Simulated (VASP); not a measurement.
## Geometry relaxation of AlRh (part 4 of 4)

The same run, continued: AlRh (slab, 8 atoms in the cell); Kohn-Sham DFT of a periodic cell, PBEsol, VASP PAW PBE potentials, recommended, no spin polarisation (VASP 6.6.1); cutoff 230 eV, 13×9×1 k-mesh, methfessel-paxton of 0.1 eV. 

Geometry of the input (Å; fractional positions):
```
2.9234  0.0000  0.0000
0.0000  4.1343  0.0000
0.0000  0.0000  20.2014
Rh 0.0000  0.0000  0.3465
Rh 0.0000  0.5000  0.4488
Rh 0.0000  0.0000  0.5512
Rh 0.0000  0.5000  0.6535
Al 0.5000  0.5000  0.3465
Al 0.5000  0.0000  0.4488
Al 0.5000  0.5000  0.5512
Al 0.5000  0.0000  0.6535
```

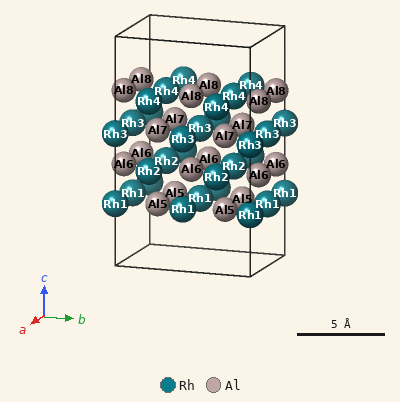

Fig. 1: The geometry at step 6, counting from 0 (spheres-only view of the 2 × 2 repeat of the cell, with the vacuum cut short, seen slightly off an axis; atoms are numbered from 1 in the order of the input).

## Parts of OUTCAR, continued
```
 k-point     4 :       0.2308    0.0000    0.0000
  band No.  band energies     occupation
      1     -44.3164      2.00000
      2     -44.2687      2.00000
      3     -44.2564      2.00000
      4     -44.2458      2.00000
      5     -44.2367      2.00000
      6     -44.1939      2.00000
      7     -43.9477      2.00000
      8     -43.9438      2.00000
      9     -43.9058      2.00000
     10     -43.8994      2.00000
     11     -43.7801      2.00000
     12     -43.7752      2.00000
     13      -6.9780      2.00000
     14      -5.7384      2.00000
     15      -4.4585      2.00000
     16      -4.1357      2.00000
     17      -2.2579      2.00000
     18      -2.2254      2.00000
     19      -2.0674      2.00000
     20      -2.0646      2.00000
     21      -1.8237      2.00000
     22      -1.7911      2.00000
     23      -0.7414      2.00000
     24      -0.7250      2.00000
     25      -0.7057      2.00000
     26      -0.5622      2.00000
     27      -0.5050      2.00000
     28      -0.1530      2.00000
     29      -0.0698      2.00000
     30       0.1027      2.00000
     31       0.3186      2.00000
     32       0.3364      2.00000
     33       0.3581      2.00000
     34       0.9654      2.00000
     35       1.5894      2.00000
     36       1.6708      2.00064
     37       2.7388     -0.00000
     38       3.7525     -0.00000
     39       5.2754      0.00000
     40       5.3649      0.00000
     41       6.2297      0.00000
     42       6.8599      0.00000
     43       6.9614      0.00000

 k-point     5 :       0.3077    0.0000    0.0000
  band No.  band energies     occupation
      1     -44.3167      2.00000
      2     -44.2976      2.00000
      3     -44.2659      2.00000
      4     -44.2585      2.00000
      5     -44.2418      2.00000
      6     -44.1923      2.00000
      7     -43.9799      2.00000
      8     -43.9773      2.00000
      9     -43.9011      2.00000
     10     -43.8988      2.00000
     11     -43.7746      2.00000
     12     -43.7737      2.00000
     13      -6.2762      2.00000
     14      -5.1506      2.00000
     15      -4.0725      2.00000
     16      -3.7722      2.00000
     17      -2.7255      2.00000
     18      -2.4090      2.00000
     19      -2.3359      2.00000
     20      -2.0737      2.00000
     21      -2.0617      2.00000
     22      -1.9162      2.00000
     23      -0.9667      2.00000
     24      -0.7892      2.00000
     25      -0.5882      2.00000
     26      -0.5838      2.00000
     27      -0.4295      2.00000
     28      -0.0577      2.00000
     29       0.2590      2.00000
     30       0.3015      2.00000
     31       0.4235      2.00000
     32       0.4351      2.00000
     33       0.4519      2.00000
     34       1.0473      2.00000
     35       1.6736      2.00074
     36       2.1555     -0.01231
     37       3.5463     -0.00000
     38       4.2372      0.00000
     39       4.7653      0.00000
     40       5.0297      0.00000
     41       6.2842      0.00000
     42       6.3614      0.00000
     43       6.4688      0.00000

 [... the levels of 18 k-points are left out ...]

 k-point    24 :       0.1538    0.3333    0.0000
  band No.  band energies     occupation
      1     -44.3278      2.00000
      2     -44.3111      2.00000
      3     -44.2254      2.00000
      4     -44.2118      2.00000
      5     -44.2072      2.00000
      6     -44.2018      2.00000
      7     -43.9180      2.00000
      8     -43.9149      2.00000
      9     -43.9079      2.00000
     10     -43.9065      2.00000
     11     -43.7810      2.00000
     12     -43.7799      2.00000
     13      -6.5107      2.00000
     14      -5.2768      2.00000
     15      -4.4445      2.00000
     16      -3.9953      2.00000
     17      -3.0857      2.00000
     18      -2.6563      2.00000
     19      -2.2895      2.00000
     20      -1.9117      2.00000
     21      -1.5508      2.00000
     22      -1.4338      2.00000
     23      -1.1361      2.00000
     24      -1.1327      2.00000
     25      -1.0269      2.00000
     26      -0.6471      2.00000
     27      -0.4391      2.00000
     28      -0.3779      2.00000
     29      -0.0852      2.00000
     30      -0.0152      2.00000
     31       0.3363      2.00000
     32       0.4378      2.00000
     33       0.5226      2.00000
     34       0.6577      2.00000
     35       0.7725      2.00000
     36       0.8251      2.00000
     37       2.1387     -0.02114
     38       2.3219     -0.00000
     39       3.5685     -0.00000
     40       4.1152      0.00000
     41       4.8602      0.00000
     42       6.5352      0.00000
     43       7.3891      0.00000

 [... further k-points ...]

------------------------ aborting loop because EDIFF is reached ----------------------------------------

 vacuum level on the upper side and lower side of the slab       (xc-potential included)        -0.366        -0.366

  FORCE on cell =-STRESS in cart. coord.  units (eV):
  Direction    XX          YY          ZZ          XY          YZ          ZX
  --------------------------------------------------------------------------------------
  -------------------------------------------------------------------------------------
  Total      -12.2862050    -10.4120762    -10.9193382      0.0000000      0.0000000      0.0000000
  in kB      -80.6233726    -68.3251420    -71.6538486      0.0000000      0.0000000      0.0000000
  external PRESSURE =     -73.5341211 kB  Pullay stress =       0.0000000 kB

 VOLUME and BASIS-vectors are now :
 -----------------------------------------------------------------------------
  energy-cutoff  :      230.00
  volume of cell :      244.16
      direct lattice vectors                 reciprocal lattice vectors
     2.923380000  0.000000000  0.000000000     0.342069796  0.000000000  0.000000000
     0.000000000  4.134283600  0.000000000     0.000000000  0.241879875  0.000000000
     0.000000000  0.000000000 20.201417350     0.000000000  0.000000000  0.049501477

 POSITION                                       TOTAL-FORCE (eV/Angst)
 -----------------------------------------------------------------------------------
      0.00000      0.00000      7.00373         0.000000      0.000000     -0.003893
      0.00000      2.06714      9.06296         0.000000      0.000000      0.002693
      0.00000      0.00000     11.13845         0.000000      0.000000     -0.002693
      0.00000      2.06714     13.19769         0.000000      0.000000      0.003893
      1.46169      2.06714      6.81356         0.000000      0.000000     -0.003908
      1.46169      0.00000      9.02820         0.000000      0.000000      0.001764
      1.46169      2.06714     11.17321         0.000000      0.000000     -0.001764
      1.46169      0.00000     13.38785         0.000000      0.000000      0.003908
 -----------------------------------------------------------------------------------
    total drift:                               -0.000000     -0.000000     -0.000000

  FREE ENERGIE OF THE ION-ELECTRON SYSTEM (eV)
  ---------------------------------------------------
  free  energy   TOTEN  =       -54.0677367046 eV

  energy  without entropy=      -54.0634447008  energy(sigma->0) =      -54.06630604

 reached required accuracy - stopping structural energy minimisation

 vacuum level on the upper side and lower side of the slab         6.566         6.566
```

## CONTCAR
```
AlRh
   1.00000000000000
     2.9233799999999999    0.0000000000000000    0.0000000000000000
     0.0000000000000000    4.1342835999999998    0.0000000000000000
     0.0000000000000000    0.0000000000000000   20.2014173499999998
  Rh              Al
     4     4
Direct
     0.0000000000000000    0.0000000000000000    0.3466950818284016
     0.0000000000000000    0.5000000000000000    0.4486301438598592
     0.0000000000000000    0.0000000000000000    0.5513698561401408
     0.0000000000000000    0.5000000000000000    0.6533049181715986
     0.5000000000000000    0.5000000000000000    0.3372814566704068
     0.5000000000000000    0.0000000000000000    0.4469093914441269
     0.5000000000000000    0.5000000000000000    0.5530906085558729
     0.5000000000000000    0.0000000000000000    0.6627185433295932

  0.00000000E+00  0.00000000E+00  0.00000000E+00
  0.00000000E+00  0.00000000E+00  0.00000000E+00
  0.00000000E+00  0.00000000E+00  0.00000000E+00
  0.00000000E+00  0.00000000E+00  0.00000000E+00
  0.00000000E+00  0.00000000E+00  0.00000000E+00
  0.00000000E+00  0.00000000E+00  0.00000000E+00
  0.00000000E+00  0.00000000E+00  0.00000000E+00
  0.00000000E+00  0.00000000E+00  0.00000000E+00
```

## Trajectory as extended XYZ (Å, eV, eV/Å), 13 frames, from step=0 to step=12
```
8
Lattice="2.9234 0.0000 0.0000 0.0000 4.1343 0.0000 0.0000 0.0000 20.2014" Properties=species:S:1:pos:R:3:forces:R:3 step=0 energy=-53.89198
Rh    0.0000    0.0000    7.0000    0.0000   0.0000   0.4332
Rh    0.0000    2.0671    9.0671    0.0000   0.0000   0.3988
Rh    0.0000    0.0000   11.1343    0.0000   0.0000  -0.3988
Rh    0.0000    2.0671   13.2014    0.0000   0.0000  -0.4332
Al    1.4617    2.0671    7.0000    0.0000   0.0000  -0.9521
Al    1.4617    0.0000    9.0671    0.0000   0.0000  -0.5895
Al    1.4617    2.0671   11.1343    0.0000   0.0000   0.5895
Al    1.4617    0.0000   13.2014    0.0000   0.0000   0.9521
8
Lattice="2.9234 0.0000 0.0000 0.0000 4.1343 0.0000 0.0000 0.0000 20.2014" Properties=species:S:1:pos:R:3:forces:R:3 step=1 energy=-54.00029
Rh    0.0000    0.0000    7.0209    0.0000   0.0000   0.0382
Rh    0.0000    2.0671    9.0863    0.0000   0.0000   0.0725
Rh    0.0000    0.0000   11.1151    0.0000   0.0000  -0.0725
Rh    0.0000    2.0671   13.1805    0.0000   0.0000  -0.0382
Al    1.4617    2.0671    6.9541    0.0000   0.0000  -0.5258
Al    1.4617    0.0000    9.0387    0.0000   0.0000  -0.1757
Al    1.4617    2.0671   11.1628    0.0000   0.0000   0.1757
Al    1.4617    0.0000   13.2473    0.0000   0.0000   0.5258
8
Lattice="2.9234 0.0000 0.0000 0.0000 4.1343 0.0000 0.0000 0.0000 20.2014" Properties=species:S:1:pos:R:3:forces:R:3 step=2 energy=-54.02355
Rh    0.0000    0.0000    7.0352    0.0000   0.0000  -0.2397
Rh    0.0000    2.0671    9.0995    0.0000   0.0000  -0.1147
Rh    0.0000    0.0000   11.1019    0.0000   0.0000   0.1147
Rh    0.0000    2.0671   13.1662    0.0000   0.0000   0.2397
Al    1.4617    2.0671    6.9227    0.0000   0.0000  -0.3011
Al    1.4617    0.0000    9.0192    0.0000   0.0000   0.1173
Al    1.4617    2.0671   11.1822    0.0000   0.0000  -0.1173
Al    1.4617    0.0000   13.2787    0.0000   0.0000   0.3011
8
Lattice="2.9234 0.0000 0.0000 0.0000 4.1343 0.0000 0.0000 0.0000 20.2014" Properties=species:S:1:pos:R:3:forces:R:3 step=3 energy=-54.02384
Rh    0.0000    0.0000    7.0368    0.0000   0.0000  -0.2721
Rh    0.0000    2.0671    9.1010    0.0000   0.0000  -0.1337
Rh    0.0000    0.0000   11.1004    0.0000   0.0000   0.1337
Rh    0.0000    2.0671   13.1646    0.0000   0.0000   0.2721
Al    1.4617    2.0671    6.9190    0.0000   0.0000  -0.2789
Al    1.4617    0.0000    9.0170    0.0000   0.0000   0.1514
Al    1.4617    2.0671   11.1844    0.0000   0.0000  -0.1514
Al    1.4617    0.0000   13.2824    0.0000   0.0000   0.2789
8
Lattice="2.9234 0.0000 0.0000 0.0000 4.1343 0.0000 0.0000 0.0000 20.2014" Properties=species:S:1:pos:R:3:forces:R:3 step=4 energy=-54.04182
Rh    0.0000    0.0000    7.0245    0.0000   0.0000  -0.1409
Rh    0.0000    2.0671    9.0962    0.0000   0.0000  -0.1672
Rh    0.0000    0.0000   11.1052    0.0000   0.0000   0.1672
Rh    0.0000    2.0671   13.1769    0.0000   0.0000   0.1409
Al    1.4617    2.0671    6.8973    0.0000   0.0000  -0.2101
Al    1.4617    0.0000    9.0215    0.0000   0.0000   0.0377
Al    1.4617    2.0671   11.1799    0.0000   0.0000  -0.0377
Al    1.4617    0.0000   13.3041    0.0000   0.0000   0.2101
8
Lattice="2.9234 0.0000 0.0000 0.0000 4.1343 0.0000 0.0000 0.0000 20.2014" Properties=species:S:1:pos:R:3:forces:R:3 step=5 energy=-54.05811
Rh    0.0000    0.0000    6.9942    0.0000   0.0000   0.1609
Rh    0.0000    2.0671    9.0843    0.0000   0.0000  -0.2483
Rh    0.0000    0.0000   11.1171    0.0000   0.0000   0.2483
Rh    0.0000    2.0671   13.2072    0.0000   0.0000  -0.1609
Al    1.4617    2.0671    6.8439    0.0000   0.0000  -0.0594
Al    1.4617    0.0000    9.0328    0.0000   0.0000  -0.2142
Al    1.4617    2.0671   11.1686    0.0000   0.0000   0.2142
Al    1.4617    0.0000   13.3576    0.0000   0.0000   0.0594
8
Lattice="2.9234 0.0000 0.0000 0.0000 4.1343 0.0000 0.0000 0.0000 20.2014" Properties=species:S:1:pos:R:3:forces:R:3 step=6 energy=-54.06689
Rh    0.0000    0.0000    6.9925    0.0000   0.0000   0.0726
Rh    0.0000    2.0671    9.0635    0.0000   0.0000   0.0048
Rh    0.0000    0.0000   11.1379    0.0000   0.0000  -0.0048
Rh    0.0000    2.0671   13.2089    0.0000   0.0000  -0.0726
Al    1.4617    2.0671    6.8187    0.0000   0.0000  -0.0234
Al    1.4617    0.0000    9.0235    0.0000   0.0000  -0.0175
Al    1.4617    2.0671   11.1779    0.0000   0.0000   0.0175
Al    1.4617    0.0000   13.3827    0.0000   0.0000   0.0234
8
Lattice="2.9234 0.0000 0.0000 0.0000 4.1343 0.0000 0.0000 0.0000 20.2014" Properties=species:S:1:pos:R:3:forces:R:3 step=7 energy=-54.06693
Rh    0.0000    0.0000    6.9924    0.0000   0.0000   0.0663
Rh    0.0000    2.0671    9.0621    0.0000   0.0000   0.0231
Rh    0.0000    0.0000   11.1394    0.0000   0.0000  -0.0231
Rh    0.0000    2.0671   13.2090    0.0000   0.0000  -0.0663
Al    1.4617    2.0671    6.8169    0.0000   0.0000  -0.0209
Al    1.4617    0.0000    9.0229    0.0000   0.0000  -0.0042
Al    1.4617    2.0671   11.1786    0.0000   0.0000   0.0042
Al    1.4617    0.0000   13.3845    0.0000   0.0000   0.0209
8
Lattice="2.9234 0.0000 0.0000 0.0000 4.1343 0.0000 0.0000 0.0000 20.2014" Properties=species:S:1:pos:R:3:forces:R:3 step=8 energy=-54.06743
Rh    0.0000    0.0000    6.9967    0.0000   0.0000   0.0295
Rh    0.0000    2.0671    9.0638    0.0000   0.0000   0.0050
Rh    0.0000    0.0000   11.1376    0.0000   0.0000  -0.0050
Rh    0.0000    2.0671   13.2047    0.0000   0.0000  -0.0295
Al    1.4617    2.0671    6.8159    0.0000   0.0000  -0.0112
Al    1.4617    0.0000    9.0227    0.0000   0.0000   0.0166
Al    1.4617    2.0671   11.1787    0.0000   0.0000  -0.0166
Al    1.4617    0.0000   13.3855    0.0000   0.0000   0.0112
8
Lattice="2.9234 0.0000 0.0000 0.0000 4.1343 0.0000 0.0000 0.0000 20.2014" Properties=species:S:1:pos:R:3:forces:R:3 step=9 energy=-54.06753
Rh    0.0000    0.0000    6.9998    0.0000   0.0000   0.0035
Rh    0.0000    2.0671    9.0651    0.0000   0.0000  -0.0063
Rh    0.0000    0.0000   11.1363    0.0000   0.0000   0.0063
Rh    0.0000    2.0671   13.2016    0.0000   0.0000  -0.0035
Al    1.4617    2.0671    6.8151    0.0000   0.0000  -0.0043
Al    1.4617    0.0000    9.0226    0.0000   0.0000   0.0315
Al    1.4617    2.0671   11.1788    0.0000   0.0000  -0.0315
Al    1.4617    0.0000   13.3863    0.0000   0.0000   0.0043
8
Lattice="2.9234 0.0000 0.0000 0.0000 4.1343 0.0000 0.0000 0.0000 20.2014" Properties=species:S:1:pos:R:3:forces:R:3 step=10 energy=-54.06765
Rh    0.0000    0.0000    7.0010    0.0000   0.0000   0.0056
Rh    0.0000    2.0671    9.0650    0.0000   0.0000  -0.0131
Rh    0.0000    0.0000   11.1364    0.0000   0.0000   0.0131
Rh    0.0000    2.0671   13.2004    0.0000   0.0000  -0.0056
Al    1.4617    2.0671    6.8146    0.0000   0.0000  -0.0028
Al    1.4617    0.0000    9.0249    0.0000   0.0000   0.0133
Al    1.4617    2.0671   11.1765    0.0000   0.0000  -0.0133
Al    1.4617    0.0000   13.3868    0.0000   0.0000   0.0028
8
Lattice="2.9234 0.0000 0.0000 0.0000 4.1343 0.0000 0.0000 0.0000 20.2014" Properties=species:S:1:pos:R:3:forces:R:3 step=11 energy=-54.06769
Rh    0.0000    0.0000    7.0023    0.0000   0.0000   0.0083
Rh    0.0000    2.0671    9.0649    0.0000   0.0000  -0.0211
Rh    0.0000    0.0000   11.1365    0.0000   0.0000   0.0211
Rh    0.0000    2.0671   13.1992    0.0000   0.0000  -0.0083
Al    1.4617    2.0671    6.8140    0.0000   0.0000  -0.0013
Al    1.4617    0.0000    9.0273    0.0000   0.0000  -0.0052
Al    1.4617    2.0671   11.1742    0.0000   0.0000   0.0052
Al    1.4617    0.0000   13.3874    0.0000   0.0000   0.0013
8
Lattice="2.9234 0.0000 0.0000 0.0000 4.1343 0.0000 0.0000 0.0000 20.2014" Properties=species:S:1:pos:R:3:forces:R:3 step=12 energy=-54.06774
Rh    0.0000    0.0000    7.0037    0.0000   0.0000  -0.0039
Rh    0.0000    2.0671    9.0630    0.0000   0.0000   0.0027
Rh    0.0000    0.0000   11.1385    0.0000   0.0000  -0.0027
Rh    0.0000    2.0671   13.1977    0.0000   0.0000   0.0039
Al    1.4617    2.0671    6.8136    0.0000   0.0000  -0.0039
Al    1.4617    0.0000    9.0282    0.0000   0.0000   0.0018
Al    1.4617    2.0671   11.1732    0.0000   0.0000  -0.0018
Al    1.4617    0.0000   13.3879    0.0000   0.0000   0.0039
```

The PBEsol relaxation behind this (8 atoms in its input) needed 6.5 min of wall time on 2 MPI ranks of AMD EPYC 7R13 (Zen 3). Launch command: `mpirun -np 2 vasp_std > vasp.out`. The host was shared with other jobs.

Refining the calculation:

A setting needs another look in the VASP run above. ENCUT = 230 eV lies below the default cutoff (ENMAX) of the Rh_pv potential. An incomplete basis shows most in the stress, where it acts as a false pressure (Pulay stress), and so also in a relaxed cell. The usual choice for stresses is about 1.3 times the largest ENMAX.

The run was repeated with this line in the INCAR, and nothing else changed:

```
ENCUT = 320
```

|  | first run | second run |
| --- | --- | --- |
| pressure (GPa) | -7.35 | -0.75 |

With the change the pressure rises by 6.60 GPa. As far as this setting goes, the second run's values are the better ones. The other settings and the input cell are as before, and weren't tested.

Both runs used VASP 6.6.1, the later one in a build with local bug fixes that don't change this comparison. The second took 12 min on one core of an Intel Xeon 6975P-C, on a shared host.
